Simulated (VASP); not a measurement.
SiC: Born-charge calculation (part 2 of 2)

Continued. System: SiC (F-43m, 2 atoms in the cell). Method: Kohn-Sham DFT of a periodic cell, PBE, VASP PAW PBE potentials, recommended, no spin polarisation (VASP 6.6.1); cutoff 200 eV, 12×12×12 k-mesh, Gaussian smearing of 0.02 eV. The structure derives from an entry of the Crystallography Open Database.

Geometry of the input (Å; fractional positions):
```
0.0000  2.1111  2.1111
2.1111  0.0000  2.1111
2.1111  2.1111  -0.0000
Si 0.0000  0.0000  0.0000
C  0.2500  0.2500  0.2500
```

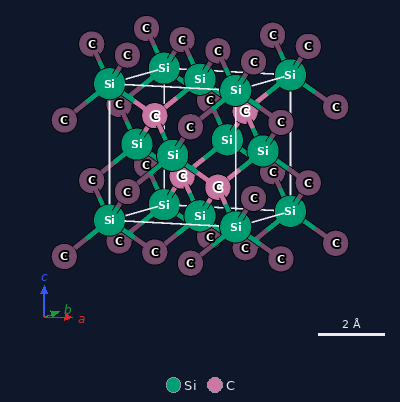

*The input geometry (ball-and-stick view of the cell 4 times as large as that of the calculation, set on its symmetry axes, seen slightly off an axis; neighbours outside the cell are drawn fainter).*

Parts of OUTCAR, continued
```
 k-point     4 :       0.2500    0.0000    0.0000
  band No.  band energies     occupation
      1      -5.8148      2.00000
      2       4.7052      2.00000
      3       8.7640      2.00000
      4       8.7640      2.00000
      5      15.9743      0.00000
      6      17.8499      0.00000
      7      17.8499      0.00000
      8      19.6288      0.00000

 k-point     5 :       0.3333    0.0000    0.0000
  band No.  band energies     occupation
      1      -4.8759      2.00000
      2       2.7614      2.00000
      3       8.5428      2.00000
      4       8.5428      2.00000
      5      15.7189      0.00000
      6      17.4755      0.00000
      7      17.4755      0.00000
      8      20.3263      0.00000

 [... the levels of 18 k-points are left out ...]

 k-point    24 :      -0.4167    0.1667    0.0000
  band No.  band energies     occupation
      1      -2.9047      2.00000
      2       0.7649      2.00000
      3       6.0461      2.00000
      4       7.6927      2.00000
      5      14.7594      0.00000
      6      17.8124      0.00000
      7      18.4044      0.00000
      8      21.8743      0.00000

 [... further k-points ...]

  FORCE on cell =-STRESS in cart. coord.  units (eV):
  Direction    XX          YY          ZZ          XY          YZ          ZX
  --------------------------------------------------------------------------------------
  -------------------------------------------------------------------------------------
  Total       -0.0485901     -0.0485901     -0.0485901      0.0000000      0.0000000     -0.0000000
  in kB       -4.1370212     -4.1370212     -4.1370212      0.0000000      0.0000000     -0.0000000
  external PRESSURE =      -4.1370212 kB  Pullay stress =       0.0000000 kB

 VOLUME and BASIS-vectors are now :
 -----------------------------------------------------------------------------
  energy-cutoff  :      200.00
  volume of cell :       18.82
      direct lattice vectors                 reciprocal lattice vectors
     0.000000000  2.111122543  2.111122543    -0.236840823  0.236840823  0.236840823
     2.111122543  0.000000000  2.111122543     0.236840823 -0.236840823  0.236840823
     2.111122543  2.111122543  0.000000000     0.236840823  0.236840823 -0.236840823

 POSITION                                       TOTAL-FORCE (eV/Angst)
 -----------------------------------------------------------------------------------
      0.00000      0.00000      0.00000        -0.000000      0.000000     -0.000000
      1.05556      1.05556      1.05556         0.000000     -0.000000      0.000000
 -----------------------------------------------------------------------------------
    total drift:                                0.000004      0.000004      0.000003

  FREE ENERGIE OF THE ION-ELECTRON SYSTEM (eV)
  ---------------------------------------------------
  free  energy   TOTEN  =       -14.8710199112 eV

  energy  without entropy=      -14.8710199112  energy(sigma->0) =      -14.87101991

 HEAD OF MICROSCOPIC STATIC DIELECTRIC TENSOR (INDEPENDENT PARTICLE, excluding Hartree and local field effects)
 ------------------------------------------------------
           7.150215    -0.000000    -0.000000
          -0.000000     7.150215     0.000000
           0.000000    -0.000000     7.150215
 ------------------------------------------------------

 Free energy of the ion-electron system (eV)
  ---------------------------------------------------
  ---------------------------------------------------
  free energy    TOTEN  =        -0.32973205 eV

  energy without entropy =       -0.32973205

------------------------ aborting loop because EDIFF is reached ----------------------------------------

--------------------------------------- Ionic step        2  -------------------------------------------

------------------------ aborting loop because EDIFF is reached ----------------------------------------

--------------------------------------- Ionic step        3  -------------------------------------------

------------------------ aborting loop because EDIFF is reached ----------------------------------------

 PIEZOELECTRIC TENSOR FIELD DIRECTION 3  (e Angst)
 -----------------------------------------------------------------------------
    -0.00062 -1.15980  0.00000           ( -0.00000 -0.05028  0.00000)
    -1.15980 -0.00062  0.00000           ( -0.05028 -0.00000  0.00000)
     0.00000  0.00000  0.00089           (  0.00000  0.00000 -0.00000)

 PIEZOELECTRIC TENSOR FIELD DIRECTION 3  (C/m^2)
 -----------------------------------------------------------------------------
    -0.00052 -0.98747  0.00000
    -0.98747 -0.00052  0.00000
     0.00000  0.00000  0.00076

--------------------------------------- Ionic step        4  -------------------------------------------

------------------------ aborting loop because EDIFF is reached ----------------------------------------

[... ionic steps 5 to 6 ...]

--------------------------------------- Ionic step        7  -------------------------------------------

 Free energy of the ion-electron system (eV)
  ---------------------------------------------------
  ---------------------------------------------------
  free energy    TOTEN  =        -0.11179011 eV

  energy without entropy =       -0.11179011

------------------------ aborting loop because EDIFF is reached ----------------------------------------

 INTERNAL STRAIN TENSOR  FOR ION    2  DIRECTION 1   (eV/Angst):
 -----------------------------------------------------------------------------
    -0.00646  0.00000  0.00000
     0.00000  0.00240-15.23222
     0.00000-15.23222  0.00240

 MACROSCOPIC STATIC DIELECTRIC TENSOR (including local field effects in DFT)
 ------------------------------------------------------
           6.913997     0.000000    -0.000000
          -0.000000     6.913997     0.000000
           0.000000    -0.000000     6.913997
 ------------------------------------------------------

 PIEZOELECTRIC TENSOR (including local field effects)  for field in x, y, z        (e  Angst)
          XX          YY          ZZ          XY          YZ          ZX
  --------------------------------------------------------------------------------
  x    -0.00000    -0.00000     0.00000     0.00000    -1.15808     0.00000
  y    -0.00000    -0.00000     0.00000     0.00000     0.00000    -1.15808
  z    -0.00000     0.00000    -0.00000    -1.15808     0.00000     0.00000

 PIEZOELECTRIC TENSOR (including local field effects)  for field in x, y, z        (C/m^2)
          XX          YY          ZZ          XY          YZ          ZX
  --------------------------------------------------------------------------------
  x    -0.00000    -0.00000     0.00000     0.00000    -0.98601     0.00000
  y    -0.00000    -0.00000     0.00000     0.00000     0.00000    -0.98601
  z    -0.00000     0.00000    -0.00000    -0.98601     0.00000     0.00000

 BORN EFFECTIVE CHARGES (including local field effects) (in |e|, cummulative output)
 ---------------------------------------------------------------------------------
 ion    1
    1     2.70287     0.00000     0.00000
    2     0.00000     2.70287     0.00000
    3     0.00000     0.00000     2.70287
 ion    2
    1    -2.70287     0.00000     0.00000
    2     0.00000    -2.70287     0.00000
    3     0.00000     0.00000    -2.70287

 INTERNAL STRAIN TENSOR FOR ION    2 for displacements in x,y,z  (eV/Angst):
          X           Y           Z          XY          YZ          ZX
  --------------------------------------------------------------------------------
  x     0.00000    -0.00000    -0.00000     0.00000   -15.23222     0.00000
  y     0.00000     0.00000     0.00000     0.00000     0.00000   -15.23222
  z    -0.00000    -0.00000     0.00000   -15.23222     0.00000     0.00000

 SECOND DERIVATIVES (NOT SYMMETRIZED)
 ------------------------------------
               1X          1Y          1Z          2X          2Y          2Z
  1X   -25.524637    0.000000    0.000000   25.524637    0.000000    0.000000
  1Y     0.000000  -25.524637    0.000000    0.000000   25.524637    0.000000
  1Z     0.000000    0.000000  -25.524637    0.000000    0.000000   25.524637
  2X    25.541250    0.000000    0.000000  -25.541250    0.000000    0.000000
  2Y     0.000000   25.541250    0.000000    0.000000  -25.541250    0.000000
  2Z     0.000000    0.000000   25.541250    0.000000    0.000000  -25.541250

 Eigenvectors and eigenvalues of the dynamical matrix
 ----------------------------------------------------

   1 f  =   27.236621 THz   171.132734 2PiTHz  908.515868 cm-1   112.641561 meV
             X         Y         Z           dx          dy          dz
      0.000000  0.000000  0.000000    -0.547192   -0.000000   -0.000000
      1.055561  1.055561  1.055561     0.837007   -0.000000   -0.000000

   2 f  =   27.236621 THz   171.132734 2PiTHz  908.515868 cm-1   112.641561 meV
             X         Y         Z           dx          dy          dz
      0.000000  0.000000  0.000000     0.000000    0.262170   -0.480299
      1.055561  1.055561  1.055561     0.000000   -0.401025    0.734683

   3 f  =   27.236621 THz   171.132734 2PiTHz  908.515868 cm-1   112.641561 meV
             X         Y         Z           dx          dy          dz
      0.000000  0.000000  0.000000     0.000000   -0.480299   -0.262170
      1.055561  1.055561  1.055561     0.000000    0.734683    0.401025

   4 f/i=    0.004058 THz     0.025498 2PiTHz    0.135366 cm-1     0.016783 meV
             X         Y         Z           dx          dy          dz
      0.000000  0.000000  0.000000     0.000000   -0.240085    0.801835
      1.055561  1.055561  1.055561     0.000000   -0.156955    0.524199

   5 f/i=    0.004058 THz     0.025498 2PiTHz    0.135366 cm-1     0.016783 meV
             X         Y         Z           dx          dy          dz
      0.000000  0.000000  0.000000     0.591853   -0.566983   -0.169766
      1.055561  1.055561  1.055561     0.386924   -0.370665   -0.110984

   6 f/i=    0.004058 THz     0.025498 2PiTHz    0.135366 cm-1     0.016783 meV
             X         Y         Z           dx          dy          dz
      0.000000  0.000000  0.000000     0.591853    0.566983    0.169766
      1.055561  1.055561  1.055561     0.386923    0.370665    0.110984

--------------------------------------------------------------------------------------------------------

 MACROSCOPIC STATIC DIELECTRIC TENSOR IONIC CONTRIBUTION
 ------------------------------------------------------
           2.751349     0.000000     0.000000
           0.000000     2.751349     0.000000
           0.000000     0.000000     2.751349
 ------------------------------------------------------

 ELASTIC MODULI CONTR FROM IONIC RELAXATION (kBar)
 Direction    XX          YY          ZZ          XY          YZ          ZX
 --------------------------------------------------------------------------------
 XX          -0.0000     -0.0000      0.0000      0.0000      0.0000      0.0000
 YY          -0.0000     -0.0000      0.0000      0.0000      0.0000      0.0000
 ZZ           0.0000      0.0000     -0.0000      0.0000     -0.0000     -0.0000
 XY           0.0000      0.0000      0.0000   -733.9385      0.0000      0.0000
 YZ           0.0000      0.0000     -0.0000      0.0000   -733.9385      0.0000
 ZX           0.0000      0.0000     -0.0000      0.0000      0.0000   -733.9385
 --------------------------------------------------------------------------------

 PIEZOELECTRIC TENSOR IONIC CONTR  for field in x, y, z        (C/m^2)
          XX          YY          ZZ          XY          YZ          ZX
  --------------------------------------------------------------------------------
  x    -0.00000    -0.00000     0.00000     0.00000     1.33713     0.00000
  y    -0.00000    -0.00000     0.00000     0.00000     0.00000     1.33713
  z    -0.00000    -0.00000    -0.00000     1.33713     0.00000     0.00000
```

CONTCAR
```
SiC
   1.00000000000000
     0.0000000000000000    2.1111225429000000    2.1111225429000000
     2.1111225429000000    0.0000000000000000    2.1111225429000000
     2.1111225429000000    2.1111225429000000    0.0000000000000000
  Si              C
     1     1
Direct
     0.0000000000000000    0.0000000000000000    0.0000000000000000
     0.2500000000000000    0.2500000000000000    0.2500000000000000

  0.00000000E+00  0.00000000E+00  0.00000000E+00
  0.00000000E+00  0.00000000E+00  0.00000000E+00
```

Summary

```csv
quantity,value
outcome,converged
space group (tolerance 0.01 Å),F-43m (216)
electrons treated,8
Fermi energy of the self-consistent step,9.634 eV
gap on the k-point mesh,0.98 eV
"ε∞ (xx, yy, zz)","6.91, 6.91, 6.91"
wall time,22 s
peak memory,0.13 GiB
```

Hardware: one MPI rank of Intel Xeon 6975P-C (Granite Rapids). The host was shared with other jobs.

A second look at the settings:

A setting needs another look in the VASP run above. ENCUT = 200 eV lies below the default cutoff (ENMAX) of the C potential. An incomplete basis shows most in the stress, where it acts as a false pressure (Pulay stress), and so also in a relaxed cell. The usual choice for stresses is about 1.3 times the largest ENMAX.

The run was repeated with this line in the INCAR, all else as before:

```
ENCUT = 520
```

|  | first run | second run |
| --- | --- | --- |
| gap on the k mesh (eV) | 0.98 | 1.26 |
| electronic dielectric constant, mean of the diagonal | 6.91 | 6.76 |
| largest Born charge in size, mean of the diagonal (e) | 2.70 | 2.76 |
| lowest mode of the calculated cell (cm⁻¹) | 0 | 0 |
| highest mode of the calculated cell (cm⁻¹) | 909 | 876 |

With the change the gap rises by 0.28 eV and the highest mode falls by 33 cm⁻¹ (3.6 %). As far as this setting goes, the second run's values are the better ones. The other settings and the input cell are as before, and weren't tested.

Both runs used VASP 6.6.1, the later one in a build with local bug fixes that don't change this comparison. The second took 98 s on one core of an Intel Xeon 6975P-C, on a shared host.

The run was started with:

```sh
cat potpaw_PBE.64/Si/POTCAR potpaw_PBE.64/C/POTCAR > POTCAR
mpirun -np 1 vasp_std > vasp.out
```
